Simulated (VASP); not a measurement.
**Run report: Sb₃I₂, geometry relaxation (part 2 of 2)**

Continued. System: Sb₃I₂ (Pm-3m, 5 atoms in the cell). Method: Kohn-Sham DFT of a periodic cell, PBE, VASP PAW PBE potentials, recommended, no spin polarisation (VASP 6.6.1); cutoff 600 eV, 4×4×4 k-mesh, fermi-dirac of 0.05 eV. The structure was built on a prototype by a generator; it need not be a known phase. It belongs to a series of runs on one base structure; here: pressure_gpa = 5.

Geometry of the input (Å; fractional positions):
```
5.8735  0.0000  0.0000
0.0000  5.8735  0.0000
0.0000  0.0000  5.8735
Sb 0.5000  0.0000  0.0000
Sb 0.0000  0.5000  0.0000
Sb 0.0000  0.0000  0.5000
I  0.0000  0.0000  0.0000
I  0.5000  0.5000  0.5000
```

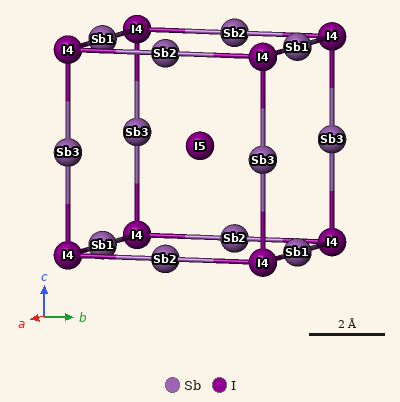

**Figure 1.** The geometry at step 1, counting from 0 (ball-and-stick view of the cell of the calculation, seen slightly off an axis; atoms are numbered from 1 in the order of the input).

**Parts of OUTCAR, continued**
```
 k-point     5 :       0.5000    0.2500    0.0000
  band No.  band energies     occupation
      1     -11.0366      2.00000
      2      -7.9524      2.00000
      3      -5.5581      2.00000
      4      -5.1129      2.00000
      5      -4.3460      2.00000
      6      -2.1435      2.00000
      7      -0.7003      2.00000
      8       1.1805      2.00000
      9       1.5940      2.00000
     10       1.8667      2.00000
     11       1.8792      2.00000
     12       2.5066      2.00000
     13       3.4090      1.99870
     14       3.4772      1.99492
     15       3.5146      1.98928
     16       3.9960      0.02415
     17       4.2308      0.00022
     18       4.8276      0.00000

 [... the levels of 4 k-points are left out ...]

 k-point    10 :       0.5000    0.5000    0.5000
  band No.  band energies     occupation
      1     -10.9244      2.00000
      2      -7.9248      2.00000
      3      -5.5276      2.00000
      4      -5.5276      2.00000
      5      -5.5276      2.00000
      6       0.7602      2.00000
      7       0.7602      2.00000
      8       0.7602      2.00000
      9       1.3685      2.00000
     10       1.3685      2.00000
     11       1.3685      2.00000
     12       3.3986      1.99894
     13       3.3986      1.99894
     14       3.7027      1.62365
     15       3.7027      1.62365
     16       3.7027      1.62364
     17       3.9022      0.14767
     18       5.2322      0.00000

------------------------ aborting loop because EDIFF is reached ----------------------------------------

  FORCE on cell =-STRESS in cart. coord.  units (eV):
  Direction    XX          YY          ZZ          XY          YZ          ZX
  --------------------------------------------------------------------------------------
  Ewald    -326.60022  -326.60022  -326.60022    -0.00000     0.00000     0.00000
  Hartree    40.95606    40.95606    40.95606    -0.00000    -0.00000    -0.00000
  E(xc)    -112.03546  -112.03546  -112.03546    -0.00000     0.00000    -0.00000
  Local    -246.16948  -246.16948  -246.16948     0.00000     0.00000     0.00000
  n-local   528.60687   517.74336   525.20004     3.53666     1.05729     0.86127
  augment  -126.41590  -126.41590  -126.41590     0.00000     0.00000     0.00000
  Kinetic   255.48684   239.39831   245.03230     3.09209     1.38885     0.84743
  Fock        0.00000     0.00000     0.00000     0.00000     0.00000     0.00000
  -------------------------------------------------------------------------------------
  Total        0.5486318      0.5486318      0.5486318     -0.0000000     -0.0000000      0.0000000
  in kB        4.3381326      4.3381326      4.3381326     -0.0000000     -0.0000000      0.0000000
  external PRESSURE =     -45.6618674 kB  Pullay stress =      50.0000000 kB

 VOLUME and BASIS-vectors are now :
 -----------------------------------------------------------------------------
  energy-cutoff  :      600.00
  volume of cell :      202.62
      direct lattice vectors                 reciprocal lattice vectors
     5.873490000  0.000000000  0.000000000     0.170256526  0.000000000  0.000000000
     0.000000000  5.873490000  0.000000000     0.000000000  0.170256526  0.000000000
     0.000000000  0.000000000  5.873490000     0.000000000  0.000000000  0.170256526

 POSITION                                       TOTAL-FORCE (eV/Angst)
 -----------------------------------------------------------------------------------
      2.93675      0.00000      0.00000         0.000000      0.000000      0.000000
      0.00000      2.93675      0.00000         0.000000      0.000000      0.000000
      0.00000      0.00000      2.93675         0.000000      0.000000      0.000000
      0.00000      0.00000      0.00000         0.000000      0.000000      0.000000
      2.93675      2.93675      2.93675         0.000000      0.000000      0.000000
 -----------------------------------------------------------------------------------
    total drift:                               -0.000000     -0.000000      0.000000

  FREE ENERGIE OF THE ION-ELECTRON SYSTEM (eV)
  ---------------------------------------------------
  free  energy   TOTEN  =       -10.5265457835 eV

  energy  without entropy=      -10.4577863713  energy(sigma->0) =      -10.49216608

  enthalpy is  TOTEN    =        -4.2031826488 eV   P V=        6.3233631347

--------------------------------------- Ionic step        2  -------------------------------------------

 number of electron      28.9999999 magnetization

------------------------ aborting loop because EDIFF is reached ----------------------------------------

  FORCE on cell =-STRESS in cart. coord.  units (eV):
  Direction    XX          YY          ZZ          XY          YZ          ZX
  --------------------------------------------------------------------------------------
  Ewald    -345.87137  -345.87137  -345.87137     0.00000    -0.00000    -0.00000
  Hartree    34.88013    34.88013    34.88013    -0.00000    -0.00000    -0.00000
  E(xc)    -113.98879  -113.98879  -113.98879     0.00000    -0.00000     0.00000
  Local    -224.77471  -224.77471  -224.77471     0.00000     0.00000     0.00000
  n-local   533.66943   526.38038   532.57828     4.17681     0.97514     0.94575
  augment  -126.10889  -126.10889  -126.10889     0.00000    -0.00000     0.00000
  Kinetic   258.43782   244.77028   253.46343     3.70167     1.61305     0.94938
  Fock        0.00000     0.00000     0.00000     0.00000     0.00000     0.00000
  -------------------------------------------------------------------------------------
  Total        7.6215141      7.6215141      7.6215141     -0.0000000     -0.0000000      0.0000000
  in kB       71.5743736     71.5743736     71.5743736     -0.0000000     -0.0000000      0.0000000
  external PRESSURE =      21.5743736 kB  Pullay stress =      50.0000000 kB

 VOLUME and BASIS-vectors are now :
 -----------------------------------------------------------------------------
  energy-cutoff  :      600.00
  volume of cell :      170.61
      direct lattice vectors                 reciprocal lattice vectors
     5.546232801 -0.000000000  0.000000000     0.180302565  0.000000000 -0.000000000
    -0.000000000  5.546232801  0.000000000     0.000000000  0.180302565  0.000000000
     0.000000000 -0.000000000  5.546232801    -0.000000000 -0.000000000  0.180302565

 POSITION                                       TOTAL-FORCE (eV/Angst)
 -----------------------------------------------------------------------------------
      2.77312     -0.00000      0.00000        -0.000000     -0.000000      0.000000
     -0.00000      2.77312      0.00000         0.000000     -0.000000      0.000000
      0.00000     -0.00000      2.77312        -0.000000      0.000000      0.000000
      0.00000      0.00000      0.00000        -0.000000     -0.000000      0.000000
      2.77312      2.77312      2.77312         0.000000      0.000000      0.000000
 -----------------------------------------------------------------------------------
    total drift:                               -0.000000     -0.000000      0.000000

  FREE ENERGIE OF THE ION-ELECTRON SYSTEM (eV)
  ---------------------------------------------------
  free  energy   TOTEN  =        -9.8736716619 eV

  energy  without entropy=       -9.8306125950  energy(sigma->0) =       -9.85214213

  enthalpy is  TOTEN    =        -4.5494796827 eV   P V=        5.3241919792

--------------------------------------- Ionic step        3  -------------------------------------------

 number of electron      28.9999998 magnetization

 Free energy of the ion-electron system (eV)
  ---------------------------------------------------
  Ewald energy   TEWEN  =     -1023.15345502
  -Hartree energ DENC   =      -108.88147474
  -exchange      EXHF   =         0.00000000
  -V(xc)+E(xc)   XCENC  =      -164.37335320
  PAW double counting   =      1859.25452904    -1645.12566334
  entropy T*S    EENTRO =        -0.05152957
  eigenvalues    EBANDS =        -9.77628655
  Solvation  Ediel_sol  =         0.00000000
  ext. energy  EPLUGINS =         0.00000000
  ---------------------------------------------------
  free energy    TOTEN  =       -10.14973650 eV

  energy without entropy =      -10.09820693  energy(sigma->0) =      -10.12397171

 E-fermi :   5.0819     XC(G=0):  -8.8606     alpha+bet :-10.0198

 val. band max:        5.0680413566   @ k =   0.5000   0.0000   0.0000
 cond. band min:       5.1115529008   @ k =   0.5000   0.2500   0.2500
 fundamental gap:      0.0435115441
 Fermi energy:         5.0819228918

 k-point     1 :       0.0000    0.0000    0.0000
  band No.  band energies     occupation
      1     -10.5789      2.00000
      2      -6.9909      2.00000
      3      -3.2383      2.00000
      4      -3.2383      2.00000
      5      -2.5754      2.00000
      6      -1.7628      2.00000
      7      -1.7628      2.00000
      8      -1.7628      2.00000
      9       2.7184      2.00000
     10       2.7184      2.00000
     11       2.7184      2.00000
     12       5.1967      0.18291
     13       5.1967      0.18291
     14       5.1967      0.18291
     15       6.1354      0.00000
     16       6.1354      0.00000
     17       6.1354      0.00000
     18       8.5249      0.00000

 k-point     2 :       0.2500    0.0000    0.0000
  band No.  band energies     occupation
      1     -10.5303      2.00000
      2      -6.9956      2.00000
      3      -4.1901      2.00000
      4      -3.2228      2.00000
      5      -2.8569      2.00000
      6      -1.7025      2.00000
      7      -1.7025      2.00000
      8       0.2292      2.00000
      9       2.6749      2.00000
     10       2.6749      2.00000
     11       3.0037      2.00000
     12       4.8471      1.98191
     13       4.9102      1.93754
     14       4.9102      1.93754
     15       5.4456      0.00139
     16       5.7118      0.00001
     17       5.7118      0.00001
     18       7.7554      0.00000

 k-point     3 :       0.5000    0.0000    0.0000
  band No.  band energies     occupation
      1     -10.4789      2.00000
      2      -7.0073      2.00000
      3      -4.7219      2.00000
      4      -3.2072      2.00000
      5      -2.9584      2.00000
      6      -1.6385      2.00000
      7      -1.6385      2.00000
      8       2.5900      2.00000
      9       2.5922      2.00000
     10       2.5922      2.00000
     11       3.2233      2.00000
     12       4.5653      1.99993
     13       4.8842      1.96235
     14       4.9719      1.80067
     15       5.0396      1.39929
     16       5.0396      1.39929
     17       5.0680      1.13793
     18       5.0680      1.13793

 k-point     4 :       0.2500    0.2500    0.0000
  band No.  band energies     occupation
      1     -10.4825      2.00000
      2      -6.9850      2.00000
      3      -4.2710      2.00000
      4      -4.1158      2.00000
      5      -3.0389      2.00000
      6      -1.6452      2.00000
      7       0.2161      2.00000
      8       0.3295      2.00000
      9       2.6473      2.00000
     10       2.7424      2.00000
     11       2.7880      2.00000
     12       4.1979      2.00000
     13       4.5496      1.99995
     14       4.9478      1.87206
     15       5.2455      0.07306
     16       5.4290      0.00193
     17       6.3421      0.00000
     18       7.6709      0.00000

 k-point     5 :       0.5000    0.2500    0.0000
  band No.  band energies     occupation
      1     -10.4320      2.00000
      2      -6.9781      2.00000
      3      -4.7533      2.00000
      4      -4.2084      2.00000
      5      -3.0534      2.00000
      6      -1.5848      2.00000
      7       0.3266      2.00000
      8       2.3780      2.00000
      9       2.6988      2.00000
     10       2.7841      2.00000
     11       2.8396      2.00000
     12       3.5380      2.00000
     13       4.5174      1.99998
     14       4.6289      1.99977
     15       4.8148      1.99047
     16       5.2793      0.03791
     17       5.6471      0.00002
     18       6.3402      0.00000

 [... the levels of 4 k-points are left out ...]

 k-point    10 :       0.5000    0.5000    0.5000
  band No.  band energies     occupation
      1     -10.2856      2.00000
      2      -6.9241      2.00000
      3      -4.7151      2.00000
      4      -4.7151      2.00000
      5      -4.7151      2.00000
      6       1.4386      2.00000
      7       1.4386      2.00000
      8       1.4386      2.00000
      9       2.8718      2.00000
     10       2.8718      2.00000
     11       2.8718      2.00000
     12       4.5859      1.99990
     13       4.5859      1.99990
     14       5.0173      1.56930
     15       5.0173      1.56930
     16       5.0173      1.56930
     17       5.5526      0.00016
     18       6.8394      0.00000

------------------------ aborting loop because EDIFF is reached ----------------------------------------

  FORCE on cell =-STRESS in cart. coord.  units (eV):
  Direction    XX          YY          ZZ          XY          YZ          ZX
  --------------------------------------------------------------------------------------
  Ewald    -341.05146  -341.05146  -341.05146    -0.00000     0.00000     0.00000
  Hartree    36.29411    36.29411    36.29411    -0.00000    -0.00000    -0.00000
  E(xc)    -113.45019  -113.45019  -113.45019     0.00000    -0.00000     0.00000
  Local    -229.88514  -229.88514  -229.88514     0.00000     0.00000     0.00000
  n-local   532.16391   523.83180   530.38353     4.06571     1.00492     0.92363
  augment  -126.16889  -126.16889  -126.16889     0.00000     0.00000    -0.00000
  Kinetic   257.66423   243.12162   251.14300     3.57013     1.53541     0.92223
  Fock        0.00000     0.00000     0.00000     0.00000     0.00000     0.00000
  -------------------------------------------------------------------------------------
  Total        5.5438558      5.5438558      5.5438558      0.0000000     -0.0000000      0.0000000
  in kB       49.9164968     49.9164968     49.9164968      0.0000000     -0.0000000      0.0000000
  external PRESSURE =      -0.0835032 kB  Pullay stress =      50.0000000 kB

 VOLUME and BASIS-vectors are now :
 -----------------------------------------------------------------------------
  energy-cutoff  :      600.00
  volume of cell :      177.94
      direct lattice vectors                 reciprocal lattice vectors
     5.624615035 -0.000000000  0.000000000     0.177789945  0.000000000 -0.000000000
    -0.000000000  5.624615035  0.000000000     0.000000000  0.177789945  0.000000000
     0.000000000 -0.000000000  5.624615035    -0.000000000 -0.000000000  0.177789945

 POSITION                                       TOTAL-FORCE (eV/Angst)
 -----------------------------------------------------------------------------------
      2.81231     -0.00000      0.00000        -0.000000     -0.000000      0.000000
     -0.00000      2.81231      0.00000        -0.000000     -0.000000      0.000000
      0.00000     -0.00000      2.81231        -0.000000      0.000000      0.000000
      0.00000      0.00000      0.00000        -0.000000     -0.000000      0.000000
      2.81231      2.81231      2.81231         0.000000      0.000000      0.000000
 -----------------------------------------------------------------------------------
    total drift:                               -0.000000     -0.000000      0.000000

  FREE ENERGIE OF THE ION-ELECTRON SYSTEM (eV)
  ---------------------------------------------------
  free  energy   TOTEN  =       -10.1497365020 eV

  energy  without entropy=      -10.0982069277  energy(sigma->0) =      -10.12397171

  enthalpy is  TOTEN    =        -4.5966066094 eV   P V=        5.5531298927

 reached required accuracy - stopping structural energy minimisation
```

**CONTCAR**
```
Sb3I2
   1.00000000000000
     5.6246150346343340   -0.0000000000000000    0.0000000000000000
    -0.0000000000000000    5.6246150346343340    0.0000000000000000
     0.0000000000000000   -0.0000000000000000    5.6246150346343340
  Sb              I
     3     2
Direct
     0.5000000000000000    0.0000000000000000    0.0000000000000000
     0.0000000000000000    0.5000000000000000    0.0000000000000000
     0.0000000000000000    0.0000000000000000    0.5000000000000000
     0.0000000000000000    0.0000000000000000    0.0000000000000000
     0.5000000000000000    0.5000000000000000    0.5000000000000000

  0.00000000E+00  0.00000000E+00  0.00000000E+00
  0.00000000E+00  0.00000000E+00  0.00000000E+00
  0.00000000E+00  0.00000000E+00  0.00000000E+00
  0.00000000E+00  0.00000000E+00  0.00000000E+00
  0.00000000E+00  0.00000000E+00  0.00000000E+00
```

**Trajectory as extended XYZ (Å, eV, eV/Å), 3 frames, from step=0 to step=2**
```
5
Lattice="5.8735 0.0000 0.0000 0.0000 5.8735 0.0000 0.0000 0.0000 5.8735" Properties=species:S:1:pos:R:3:forces:R:3 step=0 energy=-10.52655
Sb    2.9367    0.0000    0.0000    0.0000   0.0000   0.0000
Sb    0.0000    2.9367    0.0000    0.0000   0.0000   0.0000
Sb    0.0000    0.0000    2.9367    0.0000   0.0000   0.0000
I     0.0000    0.0000    0.0000    0.0000   0.0000   0.0000
I     2.9367    2.9367    2.9367    0.0000   0.0000   0.0000
5
Lattice="5.5462 -0.0000 0.0000 -0.0000 5.5462 0.0000 0.0000 -0.0000 5.5462" Properties=species:S:1:pos:R:3:forces:R:3 step=1 energy=-9.87367
Sb    2.7731    0.0000    0.0000    0.0000   0.0000   0.0000
Sb    0.0000    2.7731    0.0000    0.0000   0.0000   0.0000
Sb    0.0000    0.0000    2.7731    0.0000   0.0000   0.0000
I     0.0000    0.0000    0.0000    0.0000   0.0000   0.0000
I     2.7731    2.7731    2.7731    0.0000   0.0000   0.0000
5
Lattice="5.6246 -0.0000 0.0000 -0.0000 5.6246 0.0000 0.0000 -0.0000 5.6246" Properties=species:S:1:pos:R:3:forces:R:3 step=2 energy=-10.14974
Sb    2.8123    0.0000    0.0000    0.0000   0.0000   0.0000
Sb    0.0000    2.8123    0.0000    0.0000   0.0000   0.0000
Sb    0.0000    0.0000    2.8123    0.0000   0.0000   0.0000
I     0.0000    0.0000    0.0000    0.0000   0.0000   0.0000
I     2.8123    2.8123    2.8123    0.0000   0.0000   0.0000
```

**Key numbers**

```json
{"quantity": "outcome", "value": "converged"}
{"quantity": "space group (tolerance 0.01 Å)", "value": "Pm-3m (221)"}
{"quantity": "electrons treated", "value": "29"}
{"quantity": "free energy", "value": "−10.1497 eV"}
{"quantity": "Fermi energy", "value": "5.082 eV"}
{"quantity": "gap on the k-point mesh", "value": "none (metallic)"}
{"quantity": "pressure", "value": "4.99 GPa"}
{"quantity": "final volume", "value": "177.94 Å³"}
{"quantity": "largest force (length of the vector) at the end", "value": "under 0.001 eV/Å"}
{"quantity": "final cell", "value": "a = 5.625 Å, b = 5.625 Å, c = 5.625 Å, α = 90.00°, β = 90.00°, γ = 90.00°"}
{"quantity": "wall time", "value": "84 s"}
{"quantity": "peak memory", "value": "0.36 GiB"}
```

The cell holds an odd number of electrons but the run has no spin polarisation. The volume changed by more than 5 % on the plane waves of the start, so the result carries a basis error; a second relaxation from the end is advised.

Hardware used: one MPI rank of Intel Xeon Platinum 8488C (Sapphire Rapids). The host was shared with other jobs.

Refining the calculation:

There is a warning in the output of the VASP run above:

```
Your highest band is occupied at some k-points! Unless you are
performing a calculation for an insulator or semiconductor, without
unoccupied bands, you have included TOO FEW BANDS!! Please increase
the parameter NBANDS in file INCAR to ensure that the highest band
is unoccupied at all k-points. It is always recommended to include
a few unoccupied bands to accelerate the convergence of
molecular-dynamics runs (even for insulators or semiconductors),
since the presence of unoccupied bands improves wavefunction
prediction and helps to suppress 'band-crossings'.
```

With 18 bands the highest one wasn't always empty. A run without an empty band can't tell whether further states should be occupied, and if they should, its results are off.

The run was repeated with this line in the INCAR, all else as before:

```
NBANDS = 26
```

The warning no longer appears.

|  | first run | second run |
| --- | --- | --- |
| energy per atom, σ → 0 (eV) | -2.0248 | -2.0248 |
| relaxed volume per atom (Å³) | 35.59 | 35.59 |
| relaxed length of the first cell vector (Å) | 5.625 | 5.625 |

Here the values hardly move, which could only be known by checking.

Both runs used VASP 6.6.1, the later one in a build with local bug fixes. The second took 123 s on one core of an Intel Xeon Platinum 8259CL, on a shared host.

The run was started with:

```sh
cat potpaw_PBE.64/Sb/POTCAR potpaw_PBE.64/I/POTCAR > POTCAR
mpirun -np 1 vasp_std > vasp.out
```
